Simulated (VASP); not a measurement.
# Geometry relaxation, with input and output: AlGe$_{2}$As (part 5 of 7)

The same run, continued: AlGe$_{2}$As (interface cell, 16 atoms in the cell); Kohn-Sham DFT of a periodic cell, LDA, VASP PAW LDA potentials, recommended, no spin polarisation (VASP 6.6.1); cutoff 220 eV, 3×2×1 k-mesh, Gaussian smearing of 0.05 eV. 

Geometry of the input (Å; fractional positions):
```
4.0131  0.0000  0.0000
0.0000  5.6753  0.0000
0.0000  0.0000  16.0523
Al 0.0000  0.0000  0.0000
Al 0.5000  0.5000  0.1250
Al -0.0000  0.0000  0.2500
Al 0.5000  0.5000  0.3751
As -0.0000  0.2500  0.1250
As 0.5000  0.7500  -0.0000
As -0.0000  0.2500  0.3751
As 0.5000  0.7500  0.2500
Ge -0.0000  0.0000  0.5001
Ge 0.5000  0.5000  0.6251
Ge -0.0000  0.2500  0.6251
Ge 0.5000  0.7500  0.5001
Ge -0.0000  0.0000  0.7500
Ge 0.5000  0.5000  0.8750
Ge -0.0000  0.2500  0.8750
Ge 0.5000  0.7500  0.7500
```

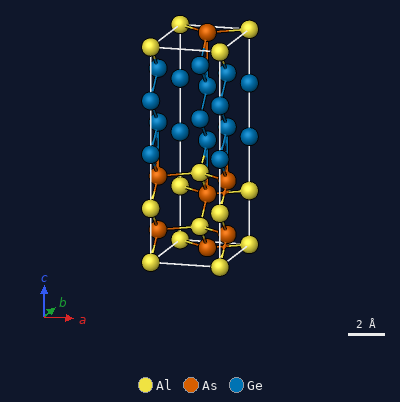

The geometry at step 1, counting from 0 (ball-and-stick view of the cell of the calculation, seen slightly off an axis).

Parts of OUTCAR, continued:
```
 k-point     1 :       0.0000    0.0000    0.0000
  band No.  band energies     occupation
      1     -19.8677      2.00000
      2     -19.8628      2.00000
      3     -19.8115      2.00000
      4     -19.8113      2.00000
      5     -19.7642      2.00000
      6     -19.7616      2.00000
      7     -19.7541      2.00000
      8     -19.7481      2.00000
      9     -19.7464      2.00000
     10     -19.7368      2.00000
     11     -19.7284      2.00000
     12     -19.7170      2.00000
     13     -19.7113      2.00000
     14     -19.6562      2.00000
     15     -19.6554      2.00000
     16     -19.6333      2.00000
     17     -19.6329      2.00000
     18     -19.6313      2.00000
     19     -19.6102      2.00000
     20     -19.5845      2.00000
     21     -19.5439      2.00000
     22     -19.5426      2.00000
     23     -19.5301      2.00000
     24     -19.4966      2.00000
     25     -19.4824      2.00000
     26     -19.4652      2.00000
     27     -19.4618      2.00000
     28     -19.4573      2.00000
     29     -19.4335      2.00000
     30     -19.4078      2.00000
     31     -19.3123      2.00000
     32     -19.3069      2.00000
     33     -19.3053      2.00000
     34     -19.3003      2.00000
     35     -19.2938      2.00000
     36     -19.2908      2.00000
     37     -19.2877      2.00000
     38     -19.2815      2.00000
     39     -19.2795      2.00000
     40     -19.2775      2.00000
     41      -7.9077      2.00000
     42      -7.4065      2.00000
     43      -7.2694      2.00000
     44      -6.1186      2.00000
     45      -5.8351      2.00000
     46      -5.4584      2.00000
     47      -4.4057      2.00000
     48      -3.8515      2.00000
     49      -3.4289      2.00000
     50      -2.2624      2.00000
     51      -1.2590      2.00000
     52      -0.4994      2.00000
     53      -0.1796      2.00000
     54       1.0671      2.00000
     55       1.0961      2.00000
     56       1.1819      2.00000
     57       1.2012      2.00000
     58       1.8160      2.00000
     59       2.3321      2.00000
     60       2.3327      2.00000
     61       2.5966      2.00000
     62       2.6043      2.00000
     63       3.4128      2.00000
     64       3.5080      2.00000
     65       3.5158      2.00000
     66       3.5392      2.00000
     67       3.6099      2.00000
     68       4.1933      2.00000
     69       4.6269      2.00000
     70       4.9834      2.00000
     71       5.0128      2.00000
     72       5.5636      1.99997
     73       6.1142      0.00000
     74       6.1286      0.00000
     75       6.2298      0.00000
     76       6.3379      0.00000
     77       7.0107      0.00000
     78       7.3436      0.00000
     79       7.5958      0.00000
     80       7.5994      0.00000
     81       7.8663      0.00000
     82       8.0094      0.00000
     83       8.0823      0.00000
     84       8.4975      0.00000

 k-point     2 :       0.3333    0.0000    0.0000
  band No.  band energies     occupation
      1     -19.8792      2.00000
      2     -19.8723      2.00000
      3     -19.8181      2.00000
      4     -19.8173      2.00000
      5     -19.7922      2.00000
      6     -19.7766      2.00000
      7     -19.7626      2.00000
      8     -19.7598      2.00000
      9     -19.7504      2.00000
     10     -19.7380      2.00000
     11     -19.7344      2.00000
     12     -19.7283      2.00000
     13     -19.7201      2.00000
     14     -19.6865      2.00000
     15     -19.6606      2.00000
     16     -19.6506      2.00000
     17     -19.6198      2.00000
     18     -19.5996      2.00000
     19     -19.5968      2.00000
     20     -19.5769      2.00000
     21     -19.5653      2.00000
     22     -19.5638      2.00000
     23     -19.5262      2.00000
     24     -19.5060      2.00000
     25     -19.4969      2.00000
     26     -19.4967      2.00000
     27     -19.4526      2.00000
     28     -19.4186      2.00000
     29     -19.4112      2.00000
     30     -19.3700      2.00000
     31     -19.3111      2.00000
     32     -19.3104      2.00000
     33     -19.3020      2.00000
     34     -19.3018      2.00000
     35     -19.2930      2.00000
     36     -19.2916      2.00000
     37     -19.2846      2.00000
     38     -19.2805      2.00000
     39     -19.2543      2.00000
     40     -19.2509      2.00000
     41      -7.1790      2.00000
     42      -6.7799      2.00000
     43      -6.4910      2.00000
     44      -5.7616      2.00000
     45      -5.7512      2.00000
     46      -4.9064      2.00000
     47      -4.3262      2.00000
     48      -3.7130      2.00000
     49      -3.0073      2.00000
     50      -2.8383      2.00000
     51      -1.6666      2.00000
     52      -0.8461      2.00000
     53      -0.6564      2.00000
     54       0.2565      2.00000
     55       0.4730      2.00000
     56       0.6033      2.00000
     57       0.8363      2.00000
     58       1.0008      2.00000
     59       1.0516      2.00000
     60       1.7494      2.00000
     61       1.7748      2.00000
     62       1.8198      2.00000
     63       1.8712      2.00000
     64       2.2209      2.00000
     65       2.2566      2.00000
     66       2.4245      2.00000
     67       2.6884      2.00000
     68       2.7472      2.00000
     69       3.0975      2.00000
     70       3.1964      2.00000
     71       4.1936      2.00000
     72       5.5222      2.00000
     73       6.4813      0.00000
     74       6.5365      0.00000
     75       6.5841      0.00000
     76       6.6185      0.00000
     77       7.0466      0.00000
     78       7.2984      0.00000
     79       7.9681      0.00000
     80       8.2248      0.00000
     81       8.4601      0.00000
     82       8.8075      0.00000
     83       8.9525      0.00000
     84       9.1938      0.00000

 k-point     3 :       0.0000    0.5000    0.0000
  band No.  band energies     occupation
      1     -19.8613      2.00000
      2     -19.8613      2.00000
      3     -19.8166      2.00000
      4     -19.8166      2.00000
      5     -19.7651      2.00000
      6     -19.7651      2.00000
      7     -19.7557      2.00000
      8     -19.7557      2.00000
      9     -19.7540      2.00000
     10     -19.7540      2.00000
     11     -19.7328      2.00000
     12     -19.7328      2.00000
     13     -19.6998      2.00000
     14     -19.6998      2.00000
     15     -19.6609      2.00000
     16     -19.6608      2.00000
     17     -19.6573      2.00000
     18     -19.6573      2.00000
     19     -19.5993      2.00000
     20     -19.5993      2.00000
     21     -19.5548      2.00000
     22     -19.5548      2.00000
     23     -19.5044      2.00000
     24     -19.5044      2.00000
     25     -19.4930      2.00000
     26     -19.4930      2.00000
     27     -19.4341      2.00000
     28     -19.4341      2.00000
     29     -19.4145      2.00000
     30     -19.4145      2.00000
     31     -19.3142      2.00000
     32     -19.3141      2.00000
     33     -19.3087      2.00000
     34     -19.3087      2.00000
     35     -19.2959      2.00000
     36     -19.2959      2.00000
     37     -19.2900      2.00000
     38     -19.2900      2.00000
     39     -19.2718      2.00000
     40     -19.2717      2.00000
     41      -7.1590      2.00000
     42      -7.1590      2.00000
     43      -6.5366      2.00000
     44      -6.5365      2.00000
     45      -6.2930      2.00000
     46      -6.2930      2.00000
     47      -5.3470      2.00000
     48      -5.3470      2.00000
     49      -1.8395      2.00000
     50      -1.8395      2.00000
     51      -0.2051      2.00000
     52      -0.2051      2.00000
     53       0.0139      2.00000
     54       0.0140      2.00000
     55       1.0080      2.00000
     56       1.0080      2.00000
     57       2.7106      2.00000
     58       2.7107      2.00000
     59       2.8901      2.00000
     60       2.8901      2.00000
     61       3.0205      2.00000
     62       3.0206      2.00000
     63       3.1071      2.00000
     64       3.1072      2.00000
     65       3.2718      2.00000
     66       3.2719      2.00000
     67       3.8085      2.00000
     68       3.8085      2.00000
     69       3.8169      2.00000
     70       3.8169      2.00000
     71       4.3839      2.00000
     72       4.3839      2.00000
     73       5.8651      0.00001
     74       5.8652      0.00001
     75       6.5767      0.00000
     76       6.5767      0.00000
     77       7.2634      0.00000
     78       7.2634      0.00000
     79       7.4308      0.00000
     80       7.4309      0.00000
     81       8.4469      0.00000
     82       8.4470      0.00000
     83       8.9499      0.00000
     84       8.9499      0.00000

 k-point     4 :       0.3333    0.5000    0.0000
  band No.  band energies     occupation
      1     -19.8678      2.00000
      2     -19.8678      2.00000
      3     -19.8181      2.00000
      4     -19.8181      2.00000
      5     -19.7769      2.00000
      6     -19.7769      2.00000
      7     -19.7727      2.00000
      8     -19.7727      2.00000
      9     -19.7568      2.00000
     10     -19.7568      2.00000
     11     -19.7379      2.00000
     12     -19.7379      2.00000
     13     -19.7052      2.00000
     14     -19.7052      2.00000
     15     -19.6498      2.00000
     16     -19.6498      2.00000
     17     -19.6244      2.00000
     18     -19.6244      2.00000
     19     -19.6131      2.00000
     20     -19.6131      2.00000
     21     -19.5387      2.00000
     22     -19.5387      2.00000
     23     -19.5259      2.00000
     24     -19.5259      2.00000
     25     -19.5217      2.00000
     26     -19.5217      2.00000
     27     -19.4442      2.00000
     28     -19.4442      2.00000
     29     -19.4000      2.00000
     30     -19.4000      2.00000
     31     -19.3128      2.00000
     32     -19.3128      2.00000
     33     -19.3091      2.00000
     34     -19.3091      2.00000
     35     -19.3018      2.00000
     36     -19.3018      2.00000
     37     -19.2884      2.00000
     38     -19.2884      2.00000
     39     -19.2674      2.00000
     40     -19.2674      2.00000
     41      -6.6832      2.00000
     42      -6.6831      2.00000
     43      -6.0747      2.00000
     44      -6.0747      2.00000
     45      -5.5825      2.00000
     46      -5.5824      2.00000
     47      -4.5398      2.00000
     48      -4.5398      2.00000
     49      -2.1273      2.00000
     50      -2.1272      2.00000
     51      -1.7952      2.00000
     52      -1.7952      2.00000
     53      -0.7847      2.00000
     54      -0.7847      2.00000
     55      -0.5710      2.00000
     56      -0.5710      2.00000
     57       1.0067      2.00000
     58       1.0068      2.00000
     59       1.5907      2.00000
     60       1.5908      2.00000
     61       1.7005      2.00000
     62       1.7005      2.00000
     63       2.3928      2.00000
     64       2.3929      2.00000
     65       3.2074      2.00000
     66       3.2075      2.00000
     67       3.4949      2.00000
     68       3.4950      2.00000
     69       3.6451      2.00000
     70       3.6451      2.00000
     71       4.8520      2.00000
     72       4.8521      2.00000
     73       7.1981      0.00000
     74       7.1982      0.00000
     75       7.6122      0.00000
     76       7.6123      0.00000
     77       7.9436      0.00000
     78       7.9437      0.00000
     79       8.3113      0.00000
     80       8.3113      0.00000
     81       8.9117      0.00000
     82       8.9118      0.00000
     83       9.2129      0.00000
     84       9.2130      0.00000
 [bands above 84 left out]

------------------------ aborting loop because EDIFF is reached ----------------------------------------

  FORCE on cell =-STRESS in cart. coord.  units (eV):
  Direction    XX          YY          ZZ          XY          YZ          ZX
  --------------------------------------------------------------------------------------
  -------------------------------------------------------------------------------------
  Total      -43.3165375    -50.0549247     -0.0342539      0.0000000     -0.0001962      0.0000000
  in kB     -210.3554998   -243.0787249     -0.1663453      0.0000000     -0.0009526      0.0000000
  external PRESSURE =    -151.2001900 kB  Pullay stress =       0.0000000 kB

 VOLUME and BASIS-vectors are now :
 -----------------------------------------------------------------------------
  energy-cutoff  :      220.00
  volume of cell :      329.92
      direct lattice vectors                 reciprocal lattice vectors
     4.013062851  0.000000000  0.000000000     0.249186229  0.000000000  0.000000000
     0.000000000  5.675327910  0.000000000     0.000000000  0.176201273  0.000000000
     0.000000000  0.000000000 14.485834667     0.000000000  0.000000000  0.069032957

 POSITION                                       TOTAL-FORCE (eV/Angst)
 -----------------------------------------------------------------------------------
      0.00000      5.61029     14.48213         0.000000      0.002777     -0.005219
      2.00653      2.75666      1.79597         0.000000     -0.014559     -0.008618
      0.00000      5.59430      3.63756         0.000000     -0.014530      0.008399
      2.00653      2.77258      5.43720         0.000000      0.002894      0.005198
      0.00000      1.45554      1.83061         0.000000     -0.007572      0.017908
      2.00653      4.28578     14.46388         0.000000     -0.006294      0.004730
      0.00000      1.44809      5.45545         0.000000     -0.006321     -0.004753
      2.00653      4.29320      3.60294         0.000000     -0.007662     -0.018124
      0.00000      5.61165      7.31020         0.000000      0.008617     -0.006632
      2.00653      2.80470      9.05590         0.000000      0.005532     -0.007331
      0.00000      1.52098      9.06611         0.000000     -0.005204     -0.006492
      2.00653      4.33097      7.22703         0.000000      0.016887     -0.004930
      0.00000      5.64241     10.86350         0.000000      0.005334      0.007438
      2.00653      2.77403     12.60911         0.000000      0.008524      0.006697
      0.00000      1.49340     12.69234         0.000000      0.016906      0.004914
      2.00653      4.35871     10.85323         0.000000     -0.005328      0.006817
 -----------------------------------------------------------------------------------
    total drift:                               -0.000000     -0.031165      0.000837

  FREE ENERGIE OF THE ION-ELECTRON SYSTEM (eV)
  ---------------------------------------------------
  free  energy   TOTEN  =       -80.5024577052 eV

  energy  without entropy=      -80.5024562062  energy(sigma->0) =      -80.50245696

 reached required accuracy - stopping structural energy minimisation
```

CONTCAR:
```
AlGe2As
   1.00000000000000
     4.0130628505999999    0.0000000000000000    0.0000000000000000
     0.0000000000000000    5.6753279100000000    0.0000000000000000
     0.0000000000000000    0.0000000000000000   14.4858346669378033
  Al              As              Ge
     4     4     8
Direct
     0.0000000000000000    0.9885397781213520    0.9997445562080728
     0.5000000000000000    0.4857263607558028    0.1239810012149794
     0.0000000000000000    0.9857225787379953    0.2511112709212344
     0.5000000000000000    0.4885313528474698    0.3753459888877945
     0.0000000000000000    0.2564679603842326    0.1263723585626995
     0.5000000000000000    0.7551597927308177    0.9984846390819565
     0.0000000000000000    0.2551556870456052    0.3766061720400029
     0.5000000000000000    0.7564676793438589    0.2487213035226970
     0.0000000000000000    0.9887795854940853    0.5046447277391606
     0.5000000000000000    0.4941909623428958    0.6251557234379326
     0.0000000000000000    0.2679994234048917    0.6258600948241051
     0.5000000000000000    0.7631229454944386    0.4989032413812240
     0.0000000000000000    0.9941992205473805    0.7499393351348554
     0.5000000000000000    0.4887882327532543    0.8704440250618630
     0.0000000000000000    0.2631384363173488    0.8761894862667643
     0.5000000000000000    0.7680100036785703    0.7492305655146539

  0.00000000E+00  0.00000000E+00  0.00000000E+00
  0.00000000E+00  0.00000000E+00  0.00000000E+00
  0.00000000E+00  0.00000000E+00  0.00000000E+00
  0.00000000E+00  0.00000000E+00  0.00000000E+00
  0.00000000E+00  0.00000000E+00  0.00000000E+00
  0.00000000E+00  0.00000000E+00  0.00000000E+00
  0.00000000E+00  0.00000000E+00  0.00000000E+00
  0.00000000E+00  0.00000000E+00  0.00000000E+00
  0.00000000E+00  0.00000000E+00  0.00000000E+00
  0.00000000E+00  0.00000000E+00  0.00000000E+00
  0.00000000E+00  0.00000000E+00  0.00000000E+00
  0.00000000E+00  0.00000000E+00  0.00000000E+00
  0.00000000E+00  0.00000000E+00  0.00000000E+00
  0.00000000E+00  0.00000000E+00  0.00000000E+00
  0.00000000E+00  0.00000000E+00  0.00000000E+00
  0.00000000E+00  0.00000000E+00  0.00000000E+00
```

Trajectory as extended XYZ (Å, eV, eV/Å), 27 frames, from step=0 to step=26:
```
16
Lattice="4.0131 0.0000 0.0000 0.0000 5.6753 0.0000 0.0000 0.0000 16.0523" Properties=species:S:1:pos:R:3:forces:R:3 step=0 energy=-76.89535
Al    0.0000    0.0000    0.0000    0.0000   0.0639  -0.1163
Al    2.0065    2.8377    2.0069    0.0000  -0.0471   0.0049
Al    0.0000    0.0000    4.0138    0.0000  -0.0471  -0.0052
Al    2.0065    2.8377    6.0207    0.0000   0.0656   0.1190
As    0.0000    1.4188    2.0069    0.0000  -0.0384   0.1261
As    2.0065    4.2565    0.0000    0.0000  -0.0625   0.1069
As    0.0000    1.4188    6.0207    0.0000  -0.0644  -0.1041
As    2.0065    4.2565    4.0138    0.0000  -0.0383  -0.1266
Ge    0.0000    0.0000    8.0276    0.0000  -0.1610   0.3758
Ge    2.0065    2.8377   10.0338    0.0000   0.0248   0.0683
Ge    0.0000    1.4188   10.0338    0.0000   0.1386  -0.1340
Ge    2.0065    4.2565    8.0276    0.0000   0.0818  -0.0542
Ge    0.0000    0.0000   12.0399    0.0000   0.0247  -0.0675
Ge    2.0065    2.8377   14.0461    0.0000  -0.1627  -0.3782
Ge    0.0000    1.4188   14.0461    0.0000   0.0837   0.0510
Ge    2.0065    4.2565   12.0399    0.0000   0.1383   0.1341
16
Lattice="4.0131 0.0000 0.0000 0.0000 5.6753 0.0000 0.0000 0.0000 12.2932" Properties=species:S:1:pos:R:3:forces:R:3 step=1 energy=-67.76158
Al    0.0000    0.0031   12.2889    0.0000  -6.0528   0.1073
Al    2.0065    2.8354    1.5371    0.0000  -6.2368   0.0891
Al    0.0000    5.6731    3.0737    0.0000  -6.2365  -0.0882
Al    2.0065    2.8408    4.6152    0.0000  -6.0496  -0.1058
As    0.0000    1.4170    1.5416    0.0000   6.0169  -0.2634
As    2.0065    4.2535    0.0039    0.0000   6.1632  -0.1008
As    0.0000    1.4157    4.6070    0.0000   6.1593   0.1040
As    2.0065    4.2546    3.0692    0.0000   6.0155   0.2652
Ge    0.0000    5.6676    6.1616    0.0000  -6.8740  -0.2457
Ge    2.0065    2.8389    7.6866    0.0000  -6.9689  -0.1746
Ge    0.0000    1.4255    7.6791    0.0000   6.9640   0.3942
Ge    2.0065    4.2604    6.1457    0.0000   6.9895  -0.0596
Ge    0.0000    0.0012    9.2180    0.0000  -6.9701   0.1727
Ge    2.0065    2.8298   10.7429    0.0000  -6.8770   0.2430
Ge    0.0000    1.4229   10.7587    0.0000   6.9927   0.0578
Ge    2.0065    4.2632    9.2254    0.0000   6.9648  -0.3949
16
Lattice="4.0131 0.0000 0.0000 0.0000 5.6753 0.0000 0.0000 0.0000 14.9997" Properties=species:S:1:pos:R:3:forces:R:3 step=2 energy=-79.86701
Al    0.0000    0.0009   14.9994    0.0000  -0.6217  -0.0876
Al    2.0065    2.8370    1.8753    0.0000  -0.7214   0.0079
Al    0.0000    5.6747    3.7506    0.0000  -0.7215  -0.0071
Al    2.0065    2.8386    5.6263    0.0000  -0.6195   0.0920
As    0.0000    1.4183    1.8757    0.0000   0.6688   0.1451
As    2.0065    4.2557    0.0003    0.0000   0.6433   0.1273
As    0.0000    1.4180    5.6257    0.0000   0.6408  -0.1224
As    2.0065    4.2560    3.7503    0.0000   0.6689  -0.1445
Ge    0.0000    5.6732    7.5023    0.0000  -0.8546   0.3568
Ge    2.0065    2.8380    9.3761    0.0000  -0.6873   0.0929
Ge    0.0000    1.4207    9.3755    0.0000   0.7949  -0.1551
Ge    2.0065    4.2576    7.5011    0.0000   0.7784  -0.0874
Ge    0.0000    0.0003   11.2503    0.0000  -0.6874  -0.0934
Ge    2.0065    2.8355   13.1241    0.0000  -0.8570  -0.3614
Ge    0.0000    1.4200   13.1253    0.0000   0.7808   0.0826
Ge    2.0065    4.2584   11.2509    0.0000   0.7946   0.1542
```

(Continued in part 6 of 7.)

The LDA cell relaxation behind this (16 atoms in its input) took 1.7 min of wall time on 8 MPI ranks of Intel Xeon Platinum 8559C (Emerald Rapids). Launch command: `mpirun -np 8 vasp_std > vasp.out`. The host was shared with other jobs, which can slow a run.

A second look at the settings:

A setting needs another look in the VASP run above. ENCUT = 220 eV lies below the default cutoff (ENMAX) of the Ge_d potential. An incomplete basis shows most in the stress, where it acts as a false pressure (Pulay stress), and so also in a relaxed cell. The usual choice for stresses is about 1.3 times the largest ENMAX.

The run was repeated with this line in the INCAR, all else as before:

```
ENCUT = 410
```

|  | first run | second run |
| --- | --- | --- |
| relaxed volume per atom (Å³) | 20.62 | 22.71 |
| relaxed length of the third cell vector (Å) | 14.486 | 15.951 |
| gap on the k mesh (eV) | 0.30 | 0.56 |

With the change the relaxed volume per atom grows by 2.09 Å³ (10 %) and the gap rises by 0.26 eV. As far as this setting goes, the second run's values are the better ones. The other settings and the input cell are as before, and weren't tested. Both runs hold part of the cell fixed (LATTICE_CONSTRAINTS).

Both runs used VASP 6.6.1, the later one in a build with local bug fixes that don't change this comparison. The second took 15 min on one core of an Intel Xeon 6975P-C, on a shared host.
